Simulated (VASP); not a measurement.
## TePb: structure and properties in VASP

How well does optB86b-vdW reproduce what experiment finds for TePb? The cell is relaxed first, and properties follow on it. The steps: relaxing cell and atoms (optB86b-vdW), second relaxation, single point with fields (optB86b-vdW), band structure (optB86b-vdW), density of states (optB86b-vdW), vibrations at Γ (optB86b-vdW), response to an electric field (optB86b-vdW) and independent-particle dielectric function (optB86b-vdW). Left out of this account: 1 further run (relaxation: it shows nothing beyond the runs told). The start is a cell from a database of measured crystal structures.

Calculated with VASP 6.6.1; optB86b-vdW; plane waves and PAW (Te, Pb_d).

Experimental background.

For PbTe, rocksalt (melt-grown single-crystal fragment, about 42 um across, 125 K), “Correlated local dipoles in PbTe” (2017, arxiv:1709.02863) gives, by single-crystal x-ray diffraction: lattice constant a (cubic lattice constant a at 125 K) 6.4397 ± 0.0001 Å.

“Lattice Properties of PbX (X = S, Se, Te): Experimental Studies and ab initio Calculations Including Spin-Orbit Effects” (2008, arxiv:0808.3152) quotes from earlier work for PbTe, rock salt (bulk crystal, 5 K): infrared mode (TO at Gamma) 18 cm⁻¹ [soft, strongly anharmonic mode near a ferroelectric instability].

Report form: the programs' logs are mostly left out.

**1. Starting point**

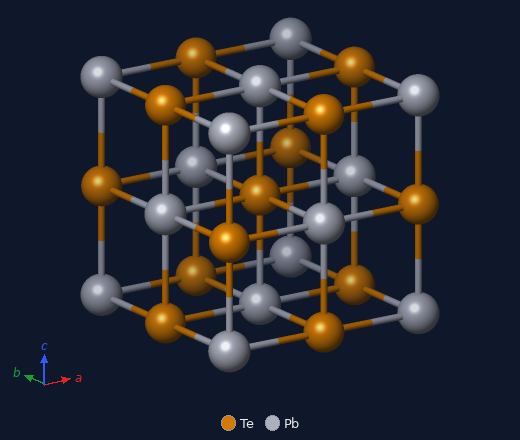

The starting structure, seen from a free direction (tellurium orange, lead light grey). This picture shows the conventional cell, with its axes. Some periodic images of atoms are drawn too.

As a file:

```xyz
2
Lattice="0.0000 3.2310 3.2310 3.2310 0.0000 3.2310 3.2310 3.2310 0.0000" Properties=species:S:1:pos:R:3 pbc="T T T"
Te    3.2310    3.2310    3.2310
Pb    0.0000    0.0000    0.0000
```

**2. Relaxing cell and atoms (optB86b-vdW)**

Properties are meant for the cell that this level of theory prefers, so cell and atoms are relaxed first (ISIF = 3) until forces and stress are small; EDIFFG sets the threshold. optB86b-vdW pairs nonlocal correlation with a less repulsive exchange of B86b form. LUSE_VDW switches on a nonlocal correlation term for dispersion.

The input, INCAR:

```
SYSTEM = TePb
PREC = Accurate
ENCUT = 400
EDIFF = 1E-06
NELM = 100
ISMEAR = 0
SIGMA = 0.05
LREAL = .FALSE.
ALGO = Normal
GGA = MK
AGGAC = 0
LUSE_VDW = .TRUE.
PARAM1 = 0.1234
PARAM2 = 1
LASPH = .TRUE.
NBANDS = 16
LORBIT = 11
LWAVE = .FALSE.
LCHARG = .FALSE.
KPAR = 2
IBRION = 2
NSW = 60
ISIF = 3
EDIFFG = -0.01
```

The input, POSCAR:

```
TePb
1.0
    0.0000000000      3.2310000000      3.2310000000
    3.2310000000      0.0000000000      3.2310000000
    3.2310000000      3.2310000000      0.0000000000
Te Pb
1 1
Direct
    0.5000000000      0.5000000000      0.5000000000
    0.0000000000      0.0000000000      0.0000000000
```

The input, KPOINTS:

```
Automatic mesh
0
Gamma
7 7 7
0 0 0
```

Potentials, in the order of the species: Te and Pb_d (PBE family, release 64).

Command:

```console
> mpirun -np 2 vasp_std
```

Elapsed: 2.5 min, on 2 MPI ranks of Intel Xeon Platinum 8488C (Sapphire Rapids), shared host; peak memory 0.69 GiB.

The gap is read at the computed k points alone, so it is an upper bound if they miss the band edges. The PAW data sets were made with PBE, which is usual practice but a small mismatch for other functionals. The run keeps the 48 symmetry operations of its start, so it cannot find a distortion of lower symmetry.

The steps of the relaxation:

| step | energy less that of the first step (eV) | largest force (eV/Å) | pressure (GPa) | volume (Å³) |
| --- | --- | --- | --- | --- |
| 1 | 0.0000 | 0.0000 | 0.83 | 67.46 |
| 2 | -0.0029 | 0.0000 | -0.29 | 69.19 |
| 3 | -0.0033 | 0.0000 | 0.00 | 68.73 |

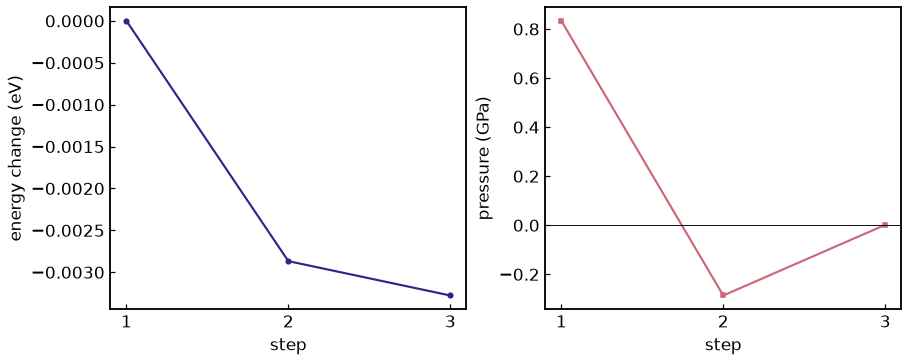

Energy and pressure along the relaxation.

| conventional cell, symmetrised | before | after | change |
| --- | --- | --- | --- |
| a (Å) | 6.462 | 6.502 | +0.6 % |
| b (Å) | 6.462 | 6.502 | +0.6 % |
| c (Å) | 6.462 | 6.502 | +0.6 % |
| volume (Å³/atom) | 33.73 | 34.37 | +1.9 % |

Final coordinates:

```xyz
2
Lattice="0.0000 3.2512 3.2512 3.2512 0.0000 3.2512 3.2512 3.2512 0.0000" Properties=species:S:1:pos:R:3 pbc="T T T"
Te    3.2512    3.2512    3.2512
Pb    0.0000    0.0000    0.0000
```

Numbers from this step:

* electrons: 20
* bands: 16
* irreducible k-points: 20
* symmetry operations: 48
* free energy (TOTEN): -2.580 eV
* Fermi energy: 5.383 eV
* pressure: 0.001447 GPa
* metallic: no
* valence top at k: 0.4286, 0, 0
* conduction bottom at k: 0.4286, 0, 0
* least direct gap at k: 0.4286, 0, 0
* SCF cycles over all ionic steps: 26
* gap on the k-mesh: 1.035 eV
* least direct gap on the k-mesh: 1.035 eV

It ends with forces that vanish by symmetry and a pressure of 0.00 GPa. The volume lies +1.9 % from that of the database's start.

**3. Second relaxation**

A relaxation keeps the plane waves of the cell it began with, so it is repeated from the new cell, on a basis made for it.

INCAR is that of step 2.

The input, POSCAR:

```
TePb
1.0
    0.0000000000      3.2511734240      3.2511734240
    3.2511734240      0.0000000000      3.2511734240
    3.2511734240      3.2511734240      0.0000000000
Te Pb
1 1
Direct
    0.5000000000      0.5000000000      0.5000000000
    0.0000000000      0.0000000000      0.0000000000
```

KPOINTS is that of step 2.

Command:

```console
> mpirun -np 2 vasp_std
```

Run time: 53 s. Hardware: 2 MPI ranks; peak memory 0.68 GiB.

Little changed from the start: no atom moved by 0.005 Å and no cell edge by 0.1 %.

This step gave:

* free energy (TOTEN): -2.581 eV
* pressure: 0.003888 GPa
* SCF cycles over all ionic steps: 12

It ends with forces that vanish by symmetry and a pressure of 0.00 GPa. The volume moved by under 0.01 %: the run met its threshold at the first step.

**4. Single point with fields (optB86b-vdW)**

The relaxed cell gets a fresh self-consistent run, on a basis set for its own volume, to fix the density and to check the remaining stress.

INCAR, as its differences from that of step 3:

```diff
@@ -18,7 +18,5 @@
 LWAVE = .FALSE.
-LCHARG = .FALSE.
-KPAR = 2
-IBRION = 2
-NSW = 60
-ISIF = 3
-EDIFFG = -0.01
+LCHARG = .TRUE.
+ISIF = 2
+LELF = .TRUE.
+LVHAR = .TRUE.
```

POSCAR is that of step 3.

KPOINTS is that of step 3.

Command:

```console
> mpirun -np 2 vasp_std
```

Elapsed: 31 s, on 2 MPI ranks; peak memory 0.52 GiB.

This step gave:

- SCF cycles: 12

Valence electrons inside each PAW sphere by angular momentum. Sphere charges, by row:

| atom | s (e) | p (e) | d (e) | tot (e) |
| --- | --- | --- | --- | --- |
| Te1 | 1.375 | 1.995 | 0.017 | 3.387 |
| Pb2 | 1.453 | 0.575 | 9.829 | 11.86 |

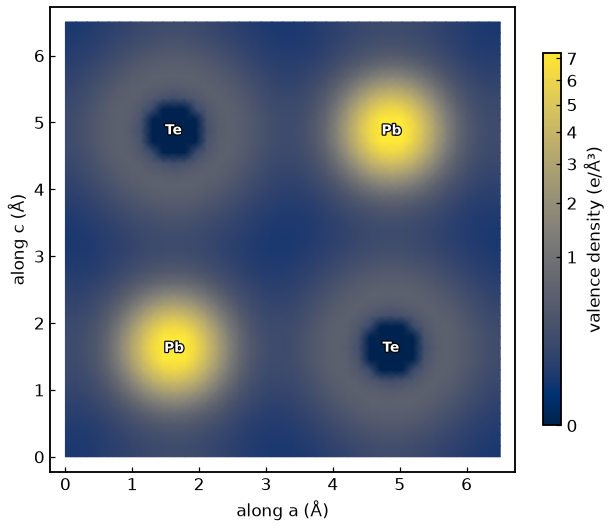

Valence density in the ac plane of the conventional cell at fractional y = 0.000, with atoms of Te and Pb within 0.2 Å of it. It is the smooth field of the valence electrons, not physical close to the nuclei. The map starts off the cell's origin, so that atoms lie inside it. The colour scale is stretched toward low values.

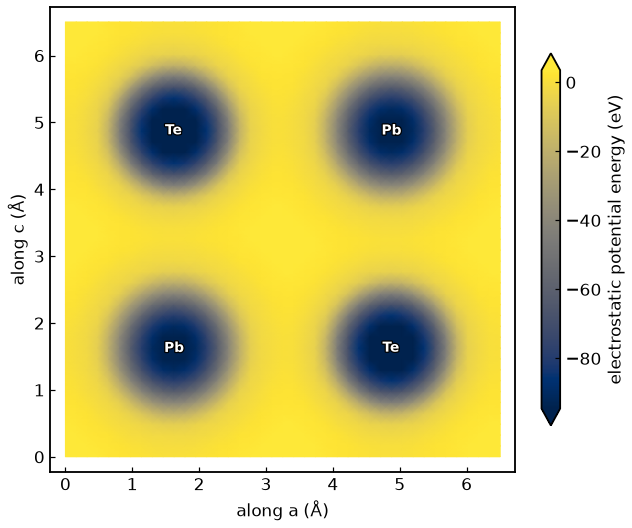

Electrostatic potential energy in the ac plane of the conventional cell at fractional y = 0.000, with atoms of Te and Pb within 0.2 Å of it. With pseudopotentials it is smooth inside the atoms' cores, unlike the true potential. The map starts off the cell's origin, so that atoms lie inside it.

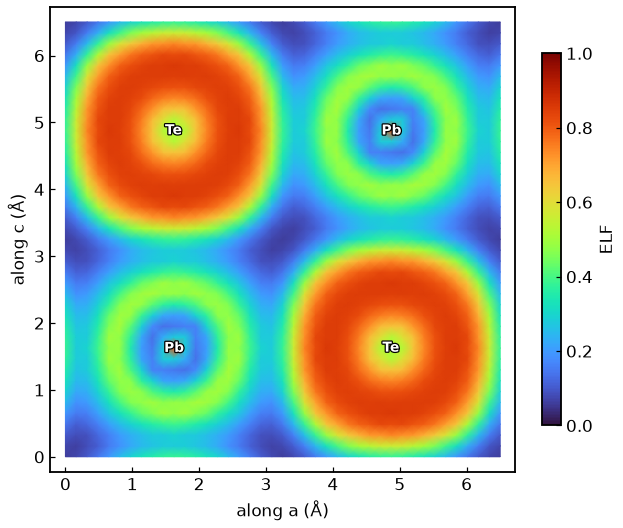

ELF in the ac plane of the conventional cell at fractional y = 0.000, with atoms of Te and Pb within 0.2 Å of it. It is the smooth field of the valence electrons, not physical close to the nuclei. The map starts off the cell's origin, so that atoms lie inside it.

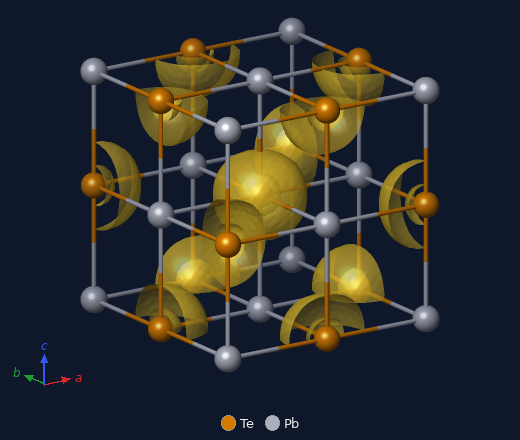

Surface of ELF = 0.78.

In this run the pressure is 0.00 GPa, small enough to go on.

**5. Band structure (optB86b-vdW)**

Levels along the symmetry lines show where the bands peak and cross; KPOINTS_OPT computes them in the converged potential.

INCAR, as its differences from that of step 4:

```diff
@@ -15,8 +15,6 @@
 LASPH = .TRUE.
-NBANDS = 16
+NBANDS = 22
 LORBIT = 11
 LWAVE = .FALSE.
-LCHARG = .TRUE.
-ISIF = 2
-LELF = .TRUE.
-LVHAR = .TRUE.
+LCHARG = .FALSE.
+KPAR = 2
```

POSCAR is that of step 4.

KPOINTS is that of step 4.

The input, KPOINTS_OPT:

```
Line mode
16
Line-mode
Reciprocal
  0.00000000   0.00000000   0.00000000 GAMMA
  0.50000000   0.00000000   0.50000000 X

  0.50000000   0.00000000   0.50000000 X
  0.50000000   0.25000000   0.75000000 W

  0.50000000   0.25000000   0.75000000 W
  0.37500000   0.37500000   0.75000000 K

  0.37500000   0.37500000   0.75000000 K
  0.00000000   0.00000000   0.00000000 GAMMA

  0.00000000   0.00000000   0.00000000 GAMMA
  0.50000000   0.50000000   0.50000000 L

  0.50000000   0.50000000   0.50000000 L
  0.62500000   0.25000000   0.62500000 U

  0.62500000   0.25000000   0.62500000 U
  0.50000000   0.25000000   0.75000000 W

  0.50000000   0.25000000   0.75000000 W
  0.50000000   0.50000000   0.50000000 L

  0.50000000   0.50000000   0.50000000 L
  0.37500000   0.37500000   0.75000000 K

  0.62500000   0.25000000   0.62500000 U
  0.50000000   0.00000000   0.50000000 X
```

Command:

```console
> mpirun -np 2 vasp_std
```

Run time: 1.8 min. Hardware: 2 MPI ranks; peak memory 0.69 GiB.

Spin-orbit coupling is off here; with elements this heavy it splits and shifts levels by tenths of an eV or more.

This step gave:

```
bands                             : 22
Fermi energy                      : 5.404 eV
pressure                          : -0.003551 GPa
least gap on mesh and path        : 0.7729 eV
least direct gap on mesh and path : 0.7729 eV
valence top at k                  : 0.5, 0.5, 0.5
conduction bottom at k            : 0.5, 0.5, 0.5
least direct gap at k             : 0.5, 0.5, 0.5
```

The electronic bands at the labelled points (eV, zero at the valence-band top; v1 is the highest filled band, c1 the lowest empty one):

| point | v4 | v3 | v2 | v1 | c1 | c2 | c3 | c4 |
| --- | --- | --- | --- | --- | --- | --- | --- | --- |
| Γ | -5.69 | -1.25 | -1.25 | -1.25 | 4.02 | 4.02 | 4.02 | 5.89 |
| X | -7.31 | -4.32 | -2.67 | -2.67 | 3.43 | 5.37 | 5.37 | 6.58 |
| W | -7.96 | -3.63 | -3.63 | -0.31 | 1.68 | 5.24 | 5.24 | 6.80 |
| K | -7.94 | -3.95 | -2.18 | -1.99 | 3.56 | 3.75 | 5.19 | 5.87 |
| Γ | -5.69 | -1.25 | -1.25 | -1.25 | 4.02 | 4.02 | 4.02 | 5.89 |
| L | -8.52 | -0.80 | -0.80 | 0.00 | 0.77 | 1.32 | 1.32 | 8.43 |
| U | -7.94 | -3.95 | -2.18 | -1.99 | 3.56 | 3.75 | 5.19 | 5.87 |
| W | -7.96 | -3.63 | -3.63 | -0.31 | 1.68 | 5.24 | 5.24 | 6.80 |
| L | -8.52 | -0.80 | -0.80 | 0.00 | 0.77 | 1.32 | 1.32 | 8.43 |
| K | -7.94 | -3.95 | -2.18 | -1.99 | 3.56 | 3.75 | 5.19 | 5.87 |
| jump to U | -7.94 | -3.95 | -2.18 | -1.99 | 3.56 | 3.75 | 5.19 | 5.87 |
| X | -7.31 | -4.32 | -2.67 | -2.67 | 3.43 | 5.37 | 5.37 | 6.58 |

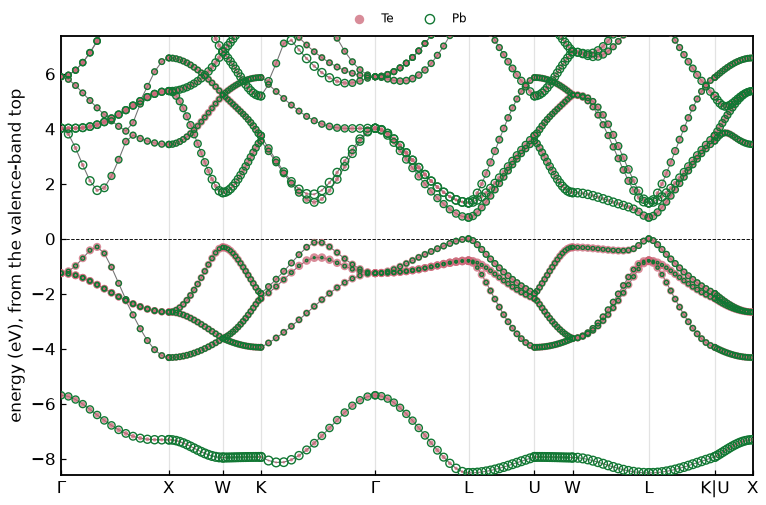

Electronic bands along the path; dots are coloured as in the legend, and their area grows with the weight.

The path lowers the gap by 0.26 eV against the mesh alone, so a band edge lies off the mesh.

**6. Density of states (optB86b-vdW)**

A density of states needs more k-points than a total energy; ISMEAR = -5 takes tetrahedra, and LORBIT projects the states on the PAW spheres. The mesh is finer than in the run before.

INCAR, as its differences from that of step 5:

```diff
@@ -5,3 +5,3 @@
 NELM = 100
-ISMEAR = 0
+ISMEAR = -5
 SIGMA = 0.05
@@ -20 +20,2 @@
 KPAR = 2
+NEDOS = 2001
```

POSCAR is that of step 5.

The input, KPOINTS:

```
Automatic mesh
0
Gamma
11 11 11
0 0 0
```

Command:

```console
> mpirun -np 2 vasp_std
```

Wall time 77 s (2 MPI ranks); peak memory 0.75 GiB; 2.5 min of CPU time.

Numbers from this step:

| Item | Value |
| --- | --- |
| irreducible k-points | 56 |
| free energy (TOTEN) | -2.579 eV |
| Fermi energy | 5.232 eV |
| pressure | 0.01092 GPa |
| valence top at k | 0.4545, 0, 0 |
| conduction bottom at k | 0.4545, 0, 0 |
| least direct gap at k | 0.4545, 0, 0 |
| gap on the k-mesh | 0.8870 eV |
| least direct gap on the k-mesh | 0.8870 eV |

The density of states has structure finer than the step of the table below, so its rows give means over 1 eV, whole bins alone (the curve runs from -12.0 to 7.60 eV). Peaks (eV: height): total -10.2: 3.38, -8.0: 2.70, -0.4: 2.79, 3.7: 2.28; Te p -1.2: 0.788, -0.4: 1.04, 4.3: 0.363; Pb p -2.5: 0.236, 1.7: 0.693, 3.8: 0.486; Pb s -8.0: 1.62, -0.4: 0.278; Te s -10.2: 2.16.

States under -12.0 eV and over 7.6 eV are left out. Density of states against energy, zero at the valence-band top; means over each step; values in states/eV/cell:

| energy (eV) | total | Te p | Pb p | Pb s | Te s | Te d |
| --- | --- | --- | --- | --- | --- | --- |
| -11 | 0.840 | 0.00225 | 0.00721 | 0.0849 | 0.435 | 1.5e-5 |
| -10 | 1.09 | 0.00102 | 0.0104 | 0.0320 | 0.682 | 9.3e-5 |
| -9 | 0 | 0 | 0 | 0 | 0 | 0 |
| -8 | 1.39 | 0.0439 | 0.00279 | 0.812 | 0.0811 | 0.00233 |
| -7 | 0.531 | 0.0137 | 0.00207 | 0.277 | 0.0941 | 6.2e-4 |
| -6 | 0.0813 | 0.00150 | 3.4e-4 | 0.0410 | 0.0217 | 0 |
| -5 | 0 | 0 | 0 | 0 | 0 | 0 |
| -4 | 0.357 | 0.0841 | 0.0451 | 0.00254 | 7.5e-4 | 3.8e-4 |
| -3 | 1.24 | 0.330 | 0.151 | 0.0126 | 0.00543 | 0.00229 |
| -2 | 1.91 | 0.598 | 0.206 | 0.0311 | 0.0109 | 0.00450 |
| -1 | 1.94 | 0.715 | 0.128 | 0.0897 | 0.0115 | 0.00493 |
| 0 | 0.565 | 0.210 | 0.0212 | 0.0610 | 0.00360 | 0.00143 |
| 1 | 0.233 | 0.0132 | 0.0663 | 0.00184 | 0.0169 | 0.00447 |
| 2 | 1.66 | 0.130 | 0.540 | 0.0163 | 0.0602 | 0.0395 |
| 3 | 1.29 | 0.192 | 0.374 | 0.0187 | 0.0222 | 0.0326 |
| 4 | 1.79 | 0.319 | 0.402 | 0.0155 | 0.0102 | 0.0582 |
| 5 | 1.43 | 0.268 | 0.296 | 0.00909 | 0.00636 | 0.0480 |
| 6 | 1.23 | 0.114 | 0.190 | 0.00281 | 0.00445 | 0.0617 |
| 7 | 0.912 | 0.0204 | 0.0654 | 6.6e-4 | 0.00308 | 0.0769 |

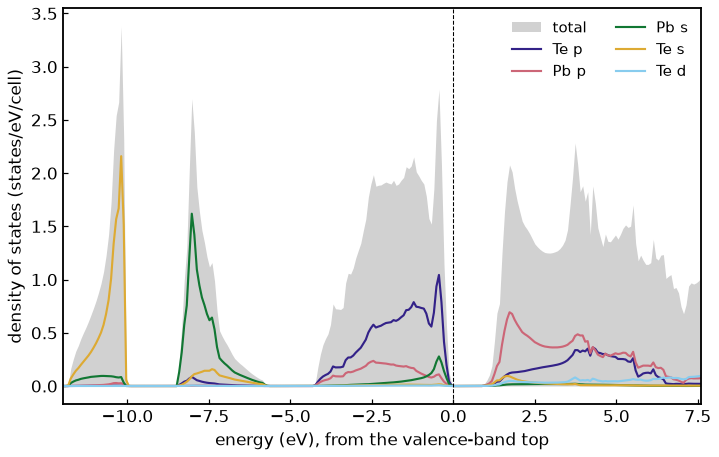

Density of states against energy.

The gap on this mesh is 0.89 eV, over the 0.77 eV of the band run, since this mesh misses a band edge. In the top eV of the valence band the largest shares in the PAW spheres are Te p 37 % and Pb s 8 %; in the lowest eV of the conduction band, Pb p 32 %, Te p 6 % and Te s 5 %. The rest lies in smaller channels or between the spheres.

**7. Vibrations at Γ (optB86b-vdW)**

Zone-centre modes test whether the atoms sit at a minimum within this cell. IBRION = 6 takes the force constants from differences of forces between displaced cells, so the forces must be tight.

The input, INCAR:

```
SYSTEM = TePb
PREC = Accurate
ENCUT = 400
EDIFF = 1E-08
NELM = 100
ISMEAR = 0
SIGMA = 0.05
LREAL = .FALSE.
ALGO = Normal
GGA = MK
AGGAC = 0
LUSE_VDW = .TRUE.
PARAM1 = 0.1234
PARAM2 = 1
LASPH = .TRUE.
NBANDS = 16
LORBIT = 11
LWAVE = .FALSE.
LCHARG = .FALSE.
KPAR = 2
IBRION = 6
NFREE = 2
POTIM = 0.015
ISIF = 2
NSW = 1
```

POSCAR is that of step 6.

The input, KPOINTS:

```
Automatic mesh
0
Gamma
12 12 12
0 0 0
```

Command:

```console
> mpirun -np 2 vasp_std
```

Wall time 6.6 min (2 MPI ranks); peak memory 1 GiB; 13 min of CPU time.

The last energy, forces, stress and levels in OUTCAR belong to the last displaced cell, not to the cell of POSCAR.

Numbers from this step:

| Quantity | Value |
| --- | --- |
| bands | 16 |
| irreducible k-points | 72 |
| pressure of the cell | 0.02417 GPa |
| largest force of the cell | 0 eV/Å |

Transverse limit, no LO-TO splitting. The modes at Γ (shares of kinetic energy by element, %):

| mode | frequency (cm⁻¹) | symmetry | Te % | Pb % |
| --- | --- | --- | --- | --- |
| 1 | -0.4 | acoustic | 39 | 61 |
| 2 | -0.4 | acoustic | 39 | 61 |
| 3 | -0.4 | acoustic | 39 | 61 |
| 4 | 42.3 | T1u | 61 | 39 |
| 5 | 42.3 | T1u | 61 | 39 |
| 6 | 42.3 | T1u | 61 | 39 |

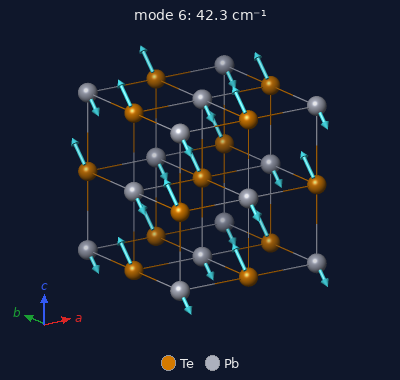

Displacement patterns of mode 6 at Γ; arrows are exaggerated. Some periodic images of atoms are drawn too.

The three acoustic modes lie within 0.4 cm⁻¹ of zero, and all others are real. By the characters of their eigenvectors the optical modes sort into (cm⁻¹) infrared active: T1u 42.

**8. Response to an electric field (optB86b-vdW)**

The response to a static field gives the electronic dielectric tensor and the Born charges. It needs tightly converged orbitals, hence the small EDIFF.

The input, INCAR:

```
SYSTEM = TePb
PREC = Accurate
ENCUT = 400
EDIFF = 1E-07
NELM = 100
ISMEAR = 0
SIGMA = 0.01
LREAL = .FALSE.
ALGO = Normal
GGA = MK
AGGAC = 0
LUSE_VDW = .TRUE.
PARAM1 = 0.1234
PARAM2 = 1
LASPH = .TRUE.
NBANDS = 16
LORBIT = 11
LWAVE = .FALSE.
LCHARG = .FALSE.
LCALCEPS = .TRUE.
LPEAD = .TRUE.
```

POSCAR is that of step 7.

The input, KPOINTS:

```
Automatic mesh
0
Gamma
6 6 6
0 0 0
```

Command:

```console
> mpirun -np 2 vasp_std
```

Wall time 29 min (2 MPI ranks); peak memory 0.75 GiB; 56 min of CPU time.

Energies printed during the response cycles are not total energies of the cell. The dielectric response converges more slowly with the mesh than energies do, so tensor and charges may still move on a finer one. The log warns that the applied field is near the limit of Zener tunnelling for this mesh, so the response is less certain.

Numbers from this step:

```
irreducible k-points : 16
```

Electronic dielectric tensor with local fields:

```
26.98  0.00  0.00
 0.00 26.98  0.00
 0.00  0.00 26.98
```

**A check: the field's strength, and how tightly its response was converged**

The log of the dielectric run in step 8 has this warning:

```text
 -----------------------------------------------------------------------------
|                                                                             |
|           W    W    AA    RRRRR   N    N  II  N    N   GGGG   !!!           |
|           W    W   A  A   R    R  NN   N  II  NN   N  G    G  !!!           |
|           W    W  A    A  R    R  N N  N  II  N N  N  G       !!!           |
|           W WW W  AAAAAA  RRRRR   N  N N  II  N  N N  G  GGG   !            |
|           WW  WW  A    A  R   R   N   NN  II  N   NN  G    G                |
|           W    W  A    A  R    R  N    N  II  N    N   GGGG   !!!           |
|                                                                             |
|     One or more components of EFIELD_PEAD are too large for comfort. In     |
|     all probability, you are too near to the onset of Zener tunneling.      |
|                                                                             |
|          e |E dot A_1| =  0.00000 > 1/10, E_g/N_1 =  0.01286                |
|          e |E dot A_2| =  0.03251 > 1/10, E_g/N_2 =  0.01286                |
|          e |E dot A_3| =  0.03251 > 1/10, E_g/N_3 =  0.01286                |
|                                                                             |
|     Possible SOLUTIONS:                                                     |
|      ) Choose a smaller electric field.                                     |
|      ) Use a less dense grid of k-points.                                   |
|                                                                             |
 -----------------------------------------------------------------------------
```

A finite field only has a stable state while its potential drop over the cells that the k mesh samples stays well below the gap. This field is past VASP's margin for that.

The rerun applies a weaker field. A weak field changes the energy so little that EDIFF has to be far tighter too. Changes to INCAR:

```diff
-EDIFF = 1E-07
+EDIFF = 1E-11
-NELM = 100
+NELM = 500
+EFIELD_PEAD = 0.001 0.001 0.001
```

Before and after:

| run | field (eV/Å) | ε∞ xx | wall time |
| --- | --- | --- | --- |
| first run | 0.01 | 26.976 | 29 min |
| tighter thresholds | 0.01 | 27.085 | 48 min |
| test | 0.002 | 27.030 | 32 min |
| rerun | 0.001 | 27.024 | 27 min |

The last two rows agree within 0.006 in ε∞, so these results are converged in this setting to about that. The warning on the field is gone from the rerun's log. The first run was on 2 MPI ranks of Intel Xeon Platinum 8488C (Sapphire Rapids), shared host. The new runs used another build of VASP 6.6.1, on 8 MPI ranks of AMD EPYC (Zen 3) in a virtual machine, shared host.

ε∞ xx goes from 26.976 to 27.024 (+0.2 %). The other numbers above are still those of the first settings.

(Part 1 of 2 ends here.)

[Lines on the potential files, build, host, timing and source positions are cut from VASP's logs without a mark.]

[Logs are printed without paths, hosts, clocks, repeated set-up lines and the standing remarks that a program may print on its own settings, such as how far it seeks lower states.]

[Hosts, paths, dates, database ids (printed as entryN), source tags and the programs' standing remarks are cut or masked in the printed files.]

[A measured line is paired with the nearest computed mode of its activity, which favours agreement.]

[In band tables of VASP the shares of atoms and orbitals are scaled to a sum of 1 inside the atoms' spheres.]
